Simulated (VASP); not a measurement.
Geometry relaxation of Ti$_{2}$BN (part 2 of 5)

Continued. System: Ti$_{2}$BN (P1, 8 atoms in the cell). Method: Kohn-Sham DFT of a periodic cell, PBE, VASP PAW PBE potentials, recommended, no spin polarisation (VASP 6.6.1); cutoff 520 eV, 7×7×7 k-mesh, Gaussian smearing of 0.15 eV. The structure was built on a prototype by a generator; it need not be a known phase.

Geometry of the input (Å; fractional positions):
```
1.6490  -8.6139  0.1800
1.4441  8.5765  -0.1536
0.0254  -0.0584  3.0435
Ti 0.6902  0.2983  0.2727
Ti 0.0741  0.9311  0.7283
Ti 0.2912  0.6781  0.7291
Ti 0.9348  0.0876  0.2648
B  0.5136  0.4566  0.2438
B  0.4868  0.5411  0.7554
N  0.1874  0.8145  0.7452
N  0.7810  0.1598  0.2684
```

## OSZICAR, continued
```
RMM:  13    -0.720012765597E+02   -0.73855E-04   -0.83686E-04 19489   0.113E-01    0.559E-03
RMM:  14    -0.720013239827E+02   -0.47423E-04   -0.55799E-04 18224   0.968E-02    0.243E-03
RMM:  15    -0.720013645804E+02   -0.40598E-04   -0.47081E-04 17759   0.847E-02    0.342E-03
RMM:  16    -0.720013938392E+02   -0.29259E-04   -0.34740E-04 16712   0.739E-02    0.554E-03
RMM:  17    -0.720014187353E+02   -0.24896E-04   -0.29649E-04 16280   0.663E-02    0.587E-03
RMM:  18    -0.720014369709E+02   -0.18236E-04   -0.22379E-04 14882   0.593E-02    0.684E-03
RMM:  19    -0.720014524922E+02   -0.15521E-04   -0.19439E-04 15144   0.547E-02    0.538E-03
RMM:  20    -0.720014643933E+02   -0.11901E-04   -0.15188E-04 14199   0.494E-02    0.480E-03
RMM:  21    -0.720014743341E+02   -0.99408E-05   -0.12734E-04 13243   0.450E-02    0.512E-03
RMM:  22    -0.720014824494E+02   -0.81154E-05   -0.10579E-04 12296   0.416E-02    0.582E-03
RMM:  23    -0.720014889574E+02   -0.65079E-05   -0.90115E-05 12628   0.393E-02
   5 F= -.72001489E+02 E0= -.71984563E+02  d E =-.806052E-01
       N       E                     dE             d eps       ncg     rms          rms(c)
DAV:   1    -0.719566961482E+02    0.44786E-01   -0.54344E+00 16010   0.337E+01    0.950E-01
RMM:   2    -0.720133236406E+02   -0.56627E-01   -0.75702E-01 16183   0.695E+00    0.593E-01
RMM:   3    -0.720171443876E+02   -0.38207E-02   -0.12418E-01 18560   0.290E+00    0.329E-01
RMM:   4    -0.720190854517E+02   -0.19411E-02   -0.40143E-02 21914   0.142E+00    0.237E-01
RMM:   5    -0.720192519313E+02   -0.16648E-03   -0.15656E-02 23017   0.725E-01    0.982E-02
RMM:   6    -0.720200054959E+02   -0.75356E-03   -0.94192E-03 23429   0.416E-01    0.681E-02
RMM:   7    -0.720203199510E+02   -0.31446E-03   -0.43809E-03 22610   0.298E-01    0.339E-02
RMM:   8    -0.720206084893E+02   -0.28854E-03   -0.32684E-03 22067   0.228E-01    0.142E-02
RMM:   9    -0.720207757019E+02   -0.16721E-03   -0.18886E-03 21856   0.180E-01    0.102E-02
RMM:  10    -0.720208900574E+02   -0.11436E-03   -0.12890E-03 21551   0.147E-01    0.736E-03
RMM:  11    -0.720209665468E+02   -0.76489E-04   -0.87291E-04 20529   0.123E-01    0.307E-03
RMM:  12    -0.720210258748E+02   -0.59328E-04   -0.67434E-04 19401   0.104E-01    0.236E-03
RMM:  13    -0.720210670076E+02   -0.41133E-04   -0.47516E-04 18868   0.901E-02    0.174E-03
RMM:  14    -0.720210989338E+02   -0.31926E-04   -0.37074E-04 17959   0.794E-02    0.181E-03
RMM:  15    -0.720211225747E+02   -0.23641E-04   -0.27757E-04 17229   0.694E-02    0.219E-03
RMM:  16    -0.720211414061E+02   -0.18831E-04   -0.22299E-04 16645   0.625E-02    0.504E-03
RMM:  17    -0.720211554242E+02   -0.14018E-04   -0.17252E-04 16033   0.563E-02    0.301E-03
RMM:  18    -0.720211667914E+02   -0.11367E-04   -0.14183E-04 15569   0.512E-02    0.184E-03
RMM:  19    -0.720211753502E+02   -0.85587E-05   -0.10990E-04 14139   0.461E-02    0.181E-03
RMM:  20    -0.720211821142E+02   -0.67641E-05   -0.90246E-05 13348   0.424E-02
   6 F= -.72021182E+02 E0= -.72004959E+02  d E =-.196932E-01
       N       E                     dE             d eps       ncg     rms          rms(c)
DAV:   1    -0.720205478522E+02    0.62750E-03   -0.67807E-02 16528   0.378E+00    0.105E-01
RMM:   2    -0.720212949873E+02   -0.74714E-03   -0.97444E-03 16298   0.784E-01    0.667E-02
RMM:   3    -0.720213574999E+02   -0.62513E-04   -0.16923E-03 19094   0.330E-01    0.367E-02
RMM:   4    -0.720213885815E+02   -0.31082E-04   -0.58027E-04 21010   0.161E-01    0.282E-02
RMM:   5    -0.720213913451E+02   -0.27636E-05   -0.24816E-04 19295   0.891E-02    0.961E-03
RMM:   6    -0.720214050126E+02   -0.13667E-04   -0.16272E-04 17332   0.563E-02    0.669E-03
RMM:   7    -0.720214098368E+02   -0.48243E-05   -0.67408E-05 14779   0.426E-02
   7 F= -.72021410E+02 E0= -.72005271E+02  d E =-.199209E-01
       N       E                     dE             d eps       ncg     rms          rms(c)
DAV:   1    -0.720175655331E+02    0.38395E-02   -0.74275E-01 15132   0.122E+01    0.428E-01
RMM:   2    -0.720226708790E+02   -0.51053E-02   -0.89337E-02 15927   0.248E+00    0.194E-01
RMM:   3    -0.720240108310E+02   -0.13400E-02   -0.20907E-02 18709   0.108E+00    0.127E-01
RMM:   4    -0.720241440311E+02   -0.13320E-03   -0.49109E-03 20961   0.492E-01    0.801E-02
RMM:   5    -0.720242124320E+02   -0.68401E-04   -0.24513E-03 21897   0.282E-01    0.463E-02
RMM:   6    -0.720243072797E+02   -0.94848E-04   -0.13674E-03 22025   0.166E-01    0.325E-02
RMM:   7    -0.720243624417E+02   -0.55162E-04   -0.82232E-04 20098   0.121E-01    0.171E-02
RMM:   8    -0.720244088539E+02   -0.46412E-04   -0.54101E-04 19193   0.897E-02    0.109E-02
RMM:   9    -0.720244383864E+02   -0.29532E-04   -0.34064E-04 17678   0.712E-02    0.589E-03
RMM:  10    -0.720244587535E+02   -0.20367E-04   -0.23807E-04 15595   0.599E-02    0.200E-03
RMM:  11    -0.720244732960E+02   -0.14542E-04   -0.17646E-04 15212   0.521E-02    0.161E-03
RMM:  12    -0.720244842472E+02   -0.10951E-04   -0.13439E-04 13930   0.452E-02    0.142E-03
RMM:  13    -0.720244923883E+02   -0.81410E-05   -0.10332E-04 12899   0.403E-02    0.216E-03
RMM:  14    -0.720244989883E+02   -0.66000E-05   -0.86514E-05 12425   0.366E-02
   8 F= -.72024499E+02 E0= -.72008139E+02  d E =-.308915E-02
       N       E                     dE             d eps       ncg     rms          rms(c)
DAV:   1    -0.720231039350E+02    0.13885E-02   -0.17303E-01 15646   0.593E+00    0.205E-01
RMM:   2    -0.720243402690E+02   -0.12363E-02   -0.21040E-02 15927   0.120E+00    0.928E-02
RMM:   3    -0.720246711850E+02   -0.33092E-03   -0.50571E-03 18920   0.525E-01    0.620E-02
RMM:   4    -0.720247107482E+02   -0.39563E-04   -0.12655E-03 20874   0.243E-01    0.387E-02
RMM:   5    -0.720247384229E+02   -0.27675E-04   -0.67824E-04 20756   0.142E-01    0.237E-02
RMM:   6    -0.720247635453E+02   -0.25122E-04   -0.39232E-04 18755   0.869E-02    0.153E-02
RMM:   7    -0.720247813525E+02   -0.17807E-04   -0.24948E-04 16864   0.660E-02    0.803E-03
RMM:   8    -0.720247941355E+02   -0.12783E-04   -0.15573E-04 14676   0.507E-02    0.481E-03
RMM:   9    -0.720248026306E+02   -0.84950E-05   -0.10683E-04 13827   0.428E-02    0.190E-03
RMM:  10    -0.720248089296E+02   -0.62991E-05   -0.81744E-05 13440   0.379E-02
   9 F= -.72024809E+02 E0= -.72008340E+02  d E =-.339909E-02
       N       E                     dE             d eps       ncg     rms          rms(c)
DAV:   1    -0.720262510114E+02   -0.14484E-02   -0.95084E-01 14694   0.133E+01    0.852E-01
RMM:   2    -0.720246193784E+02    0.16316E-02   -0.12037E-01 15925   0.308E+00    0.338E-01
RMM:   3    -0.720262686266E+02   -0.16492E-02   -0.37635E-02 18241   0.138E+00    0.262E-01
RMM:   4    -0.720255333749E+02    0.73525E-03   -0.95503E-03 20037   0.734E-01    0.109E-01
RMM:   5    -0.720256398172E+02   -0.10644E-03   -0.44065E-03 21961   0.414E-01    0.668E-02
RMM:   6    -0.720257806925E+02   -0.14088E-03   -0.22528E-03 22712   0.232E-01    0.427E-02
RMM:   7    -0.720258781720E+02   -0.97479E-04   -0.13809E-03 21965   0.164E-01    0.287E-02
RMM:   8    -0.720259499089E+02   -0.71737E-04   -0.78965E-04 20500   0.120E-01    0.159E-02
RMM:   9    -0.720260050405E+02   -0.55132E-04   -0.55042E-04 20199   0.929E-02    0.124E-02
RMM:  10    -0.720260372687E+02   -0.32228E-04   -0.33830E-04 18027   0.774E-02    0.500E-03
RMM:  11    -0.720260619692E+02   -0.24701E-04   -0.27011E-04 16058   0.666E-02    0.199E-03
RMM:  12    -0.720260778192E+02   -0.15850E-04   -0.18835E-04 15610   0.566E-02    0.195E-03
RMM:  13    -0.720260899290E+02   -0.12110E-04   -0.14886E-04 13908   0.501E-02    0.203E-03
RMM:  14    -0.720260988882E+02   -0.89592E-05   -0.11505E-04 13009   0.441E-02    0.283E-03
RMM:  15    -0.720261065474E+02   -0.76592E-05   -0.98160E-05 12726   0.406E-02
  10 F= -.72026107E+02 E0= -.72009670E+02  d E =-.129762E-02
       N       E                     dE             d eps       ncg     rms          rms(c)
DAV:   1    -0.720262264506E+02   -0.12756E-03   -0.17108E-02 15894   0.174E+00    0.116E-01
RMM:   2    -0.720261801272E+02    0.46323E-04   -0.20544E-03 15919   0.399E-01    0.474E-02
RMM:   3    -0.720262025853E+02   -0.22458E-04   -0.62510E-04 17510   0.180E-01    0.367E-02
RMM:   4    -0.720261850857E+02    0.17500E-04   -0.16387E-04 17497   0.980E-02    0.149E-02
RMM:   5    -0.720261849079E+02    0.17784E-06   -0.69907E-05 14192   0.554E-02
  11 F= -.72026185E+02 E0= -.72009742E+02  d E =-.137598E-02
       N       E                     dE             d eps       ncg     rms          rms(c)
DAV:   1    -0.720211954955E+02    0.49896E-02   -0.45880E-01 14762   0.965E+00    0.203E-01
RMM:   2    -0.720259691949E+02   -0.47737E-02   -0.58684E-02 15927   0.188E+00    0.117E-01
RMM:   3    -0.720266996503E+02   -0.73046E-03   -0.10578E-02 18049   0.804E-01    0.676E-02
RMM:   4    -0.720269013060E+02   -0.20166E-03   -0.30041E-03 20596   0.384E-01    0.588E-02
RMM:   5    -0.720269457570E+02   -0.44451E-04   -0.12026E-03 20142   0.209E-01    0.322E-02
RMM:   6    -0.720269965403E+02   -0.50783E-04   -0.75136E-04 20636   0.132E-01    0.200E-02
RMM:   7    -0.720270234550E+02   -0.26915E-04   -0.37686E-04 17677   0.842E-02    0.802E-03
RMM:   8    -0.720270464878E+02   -0.23033E-04   -0.26675E-04 16458   0.619E-02    0.468E-03
RMM:   9    -0.720270585788E+02   -0.12091E-04   -0.14795E-04 14751   0.494E-02    0.207E-03
RMM:  10    -0.720270686351E+02   -0.10056E-04   -0.12347E-04 14706   0.437E-02    0.113E-03
RMM:  11    -0.720270749145E+02   -0.62793E-05   -0.80806E-05 12908   0.374E-02
  12 F= -.72027075E+02 E0= -.72010658E+02  d E =-.890007E-03
       N       E                     dE             d eps       ncg     rms          rms(c)
DAV:   1    -0.720233472115E+02    0.37214E-02   -0.27459E-01 14846   0.748E+00    0.156E-01
RMM:   2    -0.720262755781E+02   -0.29284E-02   -0.35715E-02 15932   0.147E+00    0.893E-02
RMM:   3    -0.720267481200E+02   -0.47254E-03   -0.67817E-03 18358   0.633E-01    0.501E-02
RMM:   4    -0.720268867986E+02   -0.13868E-03   -0.19832E-03 20332   0.302E-01    0.435E-02
RMM:   5    -0.720269231024E+02   -0.36304E-04   -0.82873E-04 20006   0.170E-01    0.211E-02
RMM:   6    -0.720269695242E+02   -0.46422E-04   -0.56758E-04 19794   0.108E-01    0.162E-02
RMM:   7    -0.720269875565E+02   -0.18032E-04   -0.26783E-04 16969   0.710E-02    0.671E-03
RMM:   8    -0.720270055679E+02   -0.18011E-04   -0.20953E-04 14929   0.538E-02    0.339E-03
RMM:   9    -0.720270157033E+02   -0.10135E-04   -0.12839E-04 14721   0.457E-02    0.161E-03
RMM:  10    -0.720270240002E+02   -0.82969E-05   -0.10240E-04 13030   0.391E-02    0.902E-04
RMM:  11    -0.720270294835E+02   -0.54834E-05   -0.74971E-05 12021   0.357E-02
  13 F= -.72027029E+02 E0= -.72010631E+02  d E =-.844576E-03
       N       E                     dE             d eps       ncg     rms          rms(c)
DAV:   1    -0.720260662995E+02    0.95770E-03   -0.90718E-02 14896   0.428E+00    0.904E-02
RMM:   2    -0.720269830774E+02   -0.91678E-03   -0.11342E-02 15911   0.823E-01    0.516E-02
RMM:   3    -0.720271124077E+02   -0.12933E-03   -0.19229E-03 17606   0.350E-01    0.282E-02
RMM:   4    -0.720271499680E+02   -0.37560E-04   -0.54266E-04 19672   0.166E-01    0.245E-02
RMM:   5    -0.720271544638E+02   -0.44958E-05   -0.18943E-04 17863   0.875E-02    0.114E-02
RMM:   6    -0.720271627224E+02   -0.82586E-05   -0.10821E-04 15305   0.515E-02    0.910E-03
RMM:   7    -0.720271636287E+02   -0.90627E-06   -0.33806E-05 11992   0.350E-02
  14 F= -.72027164E+02 E0= -.72010754E+02  d E =-.978721E-03
       N       E                     dE             d eps       ncg     rms          rms(c)
DAV:   1    -0.720265388459E+02    0.62388E-03   -0.10158E-01 14302   0.403E+00    0.964E-02
RMM:   2    -0.720273199590E+02   -0.78111E-03   -0.10016E-02 15981   0.828E-01    0.593E-02
RMM:   3    -0.720274283651E+02   -0.10841E-03   -0.20390E-03 18864   0.346E-01    0.324E-02
RMM:   4    -0.720274665427E+02   -0.38178E-04   -0.60932E-04 20970   0.164E-01    0.268E-02
RMM:   5    -0.720274744881E+02   -0.79453E-05   -0.28089E-04 18855   0.923E-02    0.111E-02
RMM:   6    -0.720274884899E+02   -0.14002E-04   -0.18000E-04 16781   0.592E-02    0.740E-03
RMM:   7    -0.720274946297E+02   -0.61398E-05   -0.84174E-05 14395   0.446E-02
  15 F= -.72027495E+02 E0= -.72011042E+02  d E =-.331001E-03
```

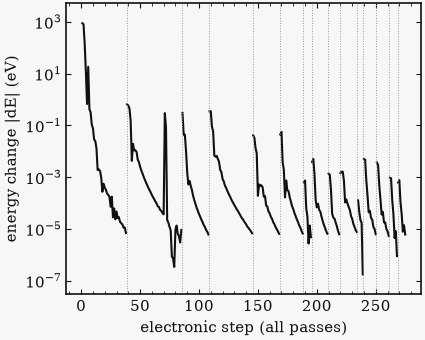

Fig. 1: Convergence of the self-consistent field: energy change |dE| against the electronic step. Each stretch between dotted lines is the SCF of one geometry step of a relaxation. The 15 ionic steps take 5 to 47 electronic steps each. The density is held fixed in the first few steps, and dE rises again when its update begins.

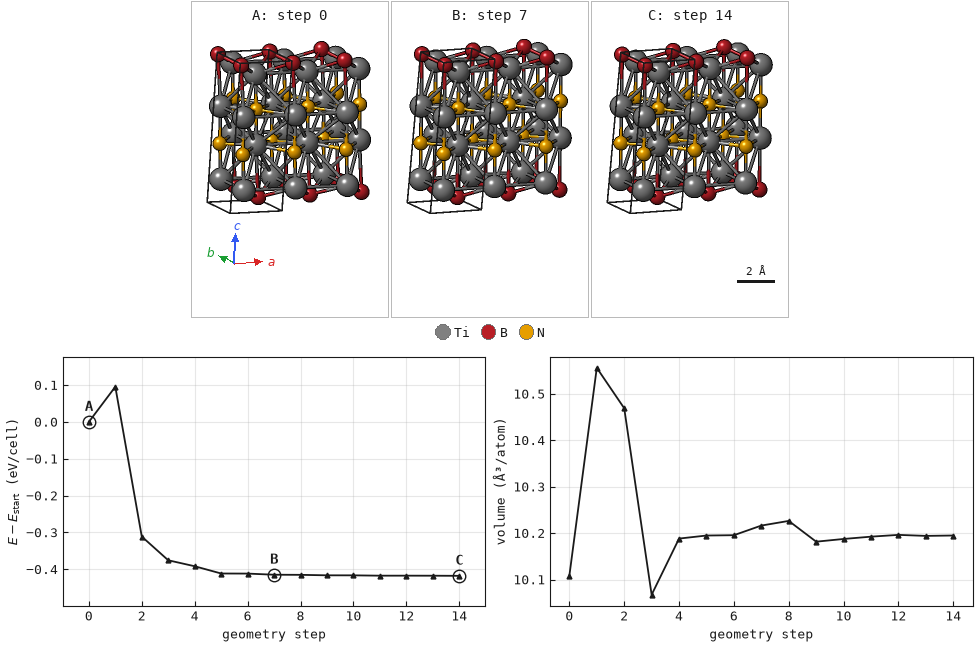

Fig. 2: Frames of the relaxation (ball-and-stick view of the reduced cell, repeated 3 × 2 × 1, seen slightly off an axis) above the curves, on which the letters mark them (steps are counted from 0).

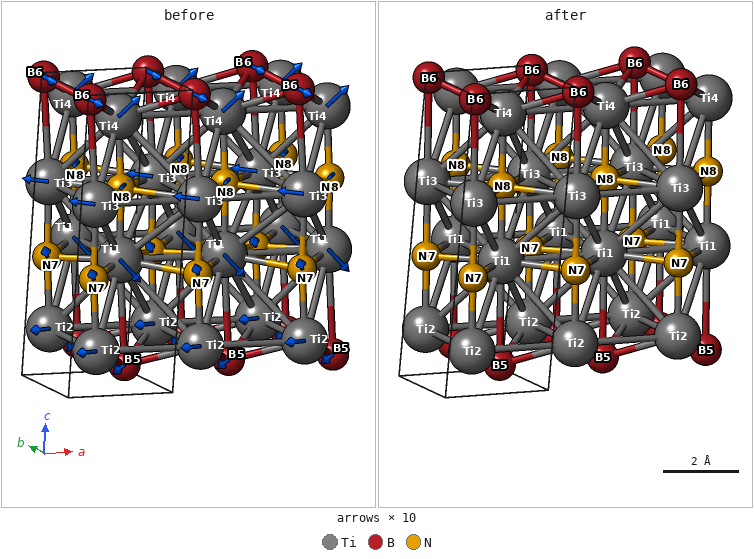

Fig. 3: Before (left) and after (right) the relaxation, at one scale (ball-and-stick view of the reduced cell, repeated 3 × 2 × 1, seen slightly off an axis). The blue arrows give the displacements (without the part carried along by the change of the cell), magnified 10 times. The largest move relative to the cell is that of N8, 0.094 Å. Largest moves by element: N 0.094 Å, Ti 0.092 Å, B 0.059 Å. The volume changes by +0.9 %, with a 3.044 → 3.014 Å (−1.0 %), b 3.093 → 3.142 Å (+1.6 %), c 8.699 → 8.753 Å (+0.6 %), α 98.9° → 100.3°, β 92.0° → 90.0°, γ 91.0° → 90.0°. Among the contacts that change: Ti3–Ti4 2.811 → 3.006 Å, Ti1–Ti2 3.187 → 3.004 Å, Ti3–N8 2.038 → 2.177 Å, Ti1–Ti3 2.832 → 2.940 Å. Among the angles that change: Ti1–N7–Ti2 97.7° → 91.5°, Ti1–N7–Ti1 170.9° → 176.8°, Ti3–N8–Ti3 86.5° → 92.3°. The space group (tolerance 0.01 Å) goes from P1 (No. 1) to Ama2 (No. 40). Over 14 geometry steps the energy falls by 0.418 eV per cell of the calculation. Largest force component: 1.6 eV/Å at the start, 0.016 eV/Å at the end. (Atoms are counted from 1 in the order of the input.)

## Parts of OUTCAR
```
SYSTEM = Ti2BN
   PREC = Normal
   ENCUT = 520
   EDIFF = 1E-5
   ISMEAR = 0
   LREAL = Auto
   LASPH = .TRUE.
   NELM = 80
   ISIF = 3
   GGA = PE
   IBRION = 2
   NSW = 110
   EDIFFG = -0.03
   ISYM = 0

 ion  position               nearest neighbor table
   1  0.690  0.298  0.273-   8 1.97   7 2.08   7 2.14   7 2.23   7 2.25   3 2.83   3 2.88   3 2.91

   2  0.074  0.931  0.728-   7 1.98   5 2.21   5 2.28   6 2.29   6 2.30   5 2.34   5 2.35
   3  0.291  0.678  0.729-   8 2.04   7 2.06   8 2.14   8 2.25   8 2.27   4 2.81   1 2.83   1 2.88
                             1 2.91
   4  0.935  0.088  0.265-   8 1.95   6 2.30   6 2.32   6 2.33   5 2.35   6 2.37   5 2.40   3 2.81

   5  0.514  0.457  0.244-   6 1.80   6 1.80   2 2.21   2 2.28   2 2.34   2 2.35   4 2.35   4 2.40

   6  0.487  0.541  0.755-   5 1.80   5 1.80   2 2.29   4 2.30   2 2.30   4 2.32   4 2.33   4 2.37

   7  0.187  0.814  0.745-   2 1.98   3 2.06   1 2.08   1 2.14   1 2.23   1 2.25
   8  0.781  0.160  0.268-   4 1.95   1 1.97   3 2.04   3 2.14   3 2.25   3 2.27

IMPORTANT INFORMATION: All symmetrisations will be switched off!
NOSYMM: (Re-)initialisation of all symmetry stuff for point group C_1.

----------------------------------------------------------------------------------------

                                     Primitive cell

  volume of cell :      80.8671

  direct lattice vectors                    reciprocal lattice vectors
     1.648969510 -8.613892550  0.180011380     0.322676974 -0.054399120 -0.003736797
     1.444113400  8.576535300 -0.153562110     0.324063853  0.062004351 -0.001514301
     0.025398290 -0.058412810  3.043529030    -0.002734194  0.006345916  0.328710558

  length of vectors
     8.772151926  8.698620729  3.044195474     0.327251673  0.329945773  0.328783177

  position of ions in fractional coordinates (direct lattice)
     0.690175770  0.298298960  0.272743020
     0.074075110  0.931061520  0.728263660
     0.291225770  0.678085010  0.729087740
     0.934795860  0.087595110  0.264795640
     0.513590670  0.456639670  0.243843540
     0.486806330  0.541079620  0.755432520
     0.187437020  0.814481560  0.745226590
     0.781020350  0.159765710  0.268365890

  ion indices of the primitive-cell ions
   primitive index   ion index
                 1           1
                 2           2
                 3           3
                 4           4
                 5           5
                 6           6
                 7           7
                 8           8
```

(Continued in part 3 of 5.)

Timing: the PBE cell relaxation behind this (8 atoms in its input) needed 32 min of wall time on 4 MPI ranks of Intel Xeon 6975P-C (Granite Rapids). The command was `mpirun -np 4 vasp_std > vasp.out`. The host was shared, so the time is rough.

Refining the calculation:

There is a warning in the output of the VASP run above:

```
You have a (more or less) 'small supercell' and for smaller cells
it is recommended to use the reciprocal-space projection scheme!
The real-space optimization is not efficient for small cells and it
is also less accurate ...
Therefore, set LREAL=.FALSE. in the INCAR file.
```

LREAL = Auto evaluates the projectors on a real-space grid. That approximation is meant to save time in large cells, and LREAL = .FALSE. avoids its error.

So the calculation was run again with this line in the INCAR, all else as before:

```
LREAL = .FALSE.
```

The warning no longer appears.

|  | first run | second run |
| --- | --- | --- |
| energy per atom, σ → 0 (eV) | -9.0014 | -9.0011 |
| relaxed length of the first cell vector (Å) | 8.753 | 8.755 |
| relaxed length of the second cell vector (Å) | 8.753 | 8.754 |
| relaxed length of the third cell vector (Å) | 3.014 | 3.015 |

Here the values hardly move, which could only be known by checking. The table's cell vectors are those of the input file, which needn't be the axes named or drawn above.

Both runs used VASP 6.6.1, the later one in a build with local bug fixes. The second took 169 min on one core of an Intel Xeon Platinum 8375C, on a shared host.
